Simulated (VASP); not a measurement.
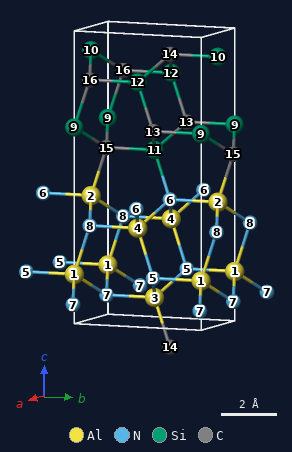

An interface cell of composition AlSiCN, before the relaxation. The picture is a ball-and-stick view of the cell of the calculation, seen slightly off an axis.

The run lets the atoms and part of the cell move.

These are results of Kohn-Sham DFT of a periodic cell, LDA, VASP PAW LDA potentials, recommended (VASP), not measurements.

The input:
```
ALGO = Normal ; EDIFF = 1E-6
EDIFFG = -0.02 ; ENCUT = 220
IBRION = 2 ; ISIF = 3
ISMEAR = 0 ; KPAR = 2
LASPH = T ; LATTICE_CONSTRAINTS = .FALSE. .FALSE. .TRUE.
LCHARG = F ; LREAL = F
LWAVE = F ; NELM = 100
NSW = 60 ; PREC = Accurate
SIGMA = 0.05
```

Run as
```bash
cat potpaw_LDA.64/Al/POTCAR potpaw_LDA.64/N/POTCAR potpaw_LDA.64/Si/POTCAR potpaw_LDA.64/C/POTCAR > POTCAR
mpirun -np 8 vasp_std > vasp.out
```

The structure:
```xyz
16
Lattice="3.1023 0.0000 0.0000 0.0000 5.0257 0.0000 0.0000 0.0000 10.7470" Properties=species:S:1:pos:R:3 pbc="T T T"
Al    0.0000    0.0000    1.8111
Al    1.5511    0.0000    4.5278
Al    1.5511    2.5128    0.9056
Al    0.0000    2.5128    3.6222
N     0.0000    3.1260    1.8111
N     1.5511    3.1260    4.5278
N     1.5511    0.6131    0.9056
N     0.0000    0.6131    3.6222
Si    0.0000    0.0000    7.2045
Si    1.5511    0.0000    9.8614
Si    1.5511    2.5128    6.3189
Si    0.0000    2.5128    8.9758
C     0.0000    3.1260    7.2045
C     1.5511    3.1260    9.8614
C     1.5511    0.6131    6.3189
C     0.0000    0.6131    8.9758
```

### What does the optimiser find from here?

The largest moves relative to the cell, 0.14 Å, are those of C13 and C16. C13 goes along [0 3 −2]. By element the largest moves are C 0.14 Å, Al 0.11 Å, N 0.07 Å, Si 0.06 Å. The drawn cell changes as follows: a unchanged at 3.102 Å, b unchanged at 5.026 Å, c 10.747 → 9.811 Å (−8.7 %); the volume changes by −8.7 %. Near-neighbour distances that change, for instance: N6–Si11 1.893 → 1.757 Å, Al1–N8 1.912 → 1.811 Å, Si10–C14 1.900 → 1.833 Å, Si12–C14 1.888 → 1.830 Å. Bond angles that change, for instance: Al2–C15–Si9 109.8° → 103.1°, N7–Al1–N8 110.4° → 104.3°, Si9–C16–Si10 109.7° → 103.7°. Over 22 geometry steps the energy falls by 2.675 eV per cell of the calculation. The largest force component goes from 1.5 to 0.014 eV/Å. The pressure goes from −48.12 to −24.81 GPa. At step 1 the optimiser overshot: the energy rose above the start, and later steps came back.

After the run, drawn alike:

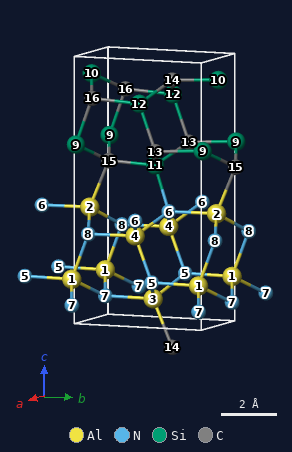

The LDA cell relaxation behind this (16 atoms in its input) took 24 s of wall time on 8 MPI ranks of Intel Xeon Platinum 8488C (Sapphire Rapids). The host was shared with other jobs.

A second look at the settings:

A setting needs another look in the VASP run above. ENCUT = 220 eV lies below the default cutoff (ENMAX) of the N potential. An incomplete basis shows most in the stress, where it acts as a false pressure (Pulay stress), and so also in a relaxed cell. The usual choice for stresses is about 1.3 times the largest ENMAX.

The run was repeated with this line in the INCAR, and nothing else changed:

```
ENCUT = 520
```

|  | first run | second run |
| --- | --- | --- |
| relaxed volume per atom (Å³) | 9.56 | 10.31 |
| relaxed length of the third cell vector (Å) | 9.811 | 10.578 |
| gap on the k mesh (eV) | 2.71 | 2.82 |

With the change the relaxed volume per atom grows by 0.75 Å³ (7.8 %) and the gap rises by 0.11 eV. As far as this setting goes, the second run's values are the better ones. The other settings and the input cell are as before, and weren't tested. The table's cell vectors are those of the input file, which needn't be the axes named or drawn above. Both runs hold part of the cell fixed (LATTICE_CONSTRAINTS).

Both runs used VASP 6.6.1, the later one in a build with local bug fixes that don't change this comparison. The second took 142 s on one core of an Intel Xeon 6975P-C, on a shared host.
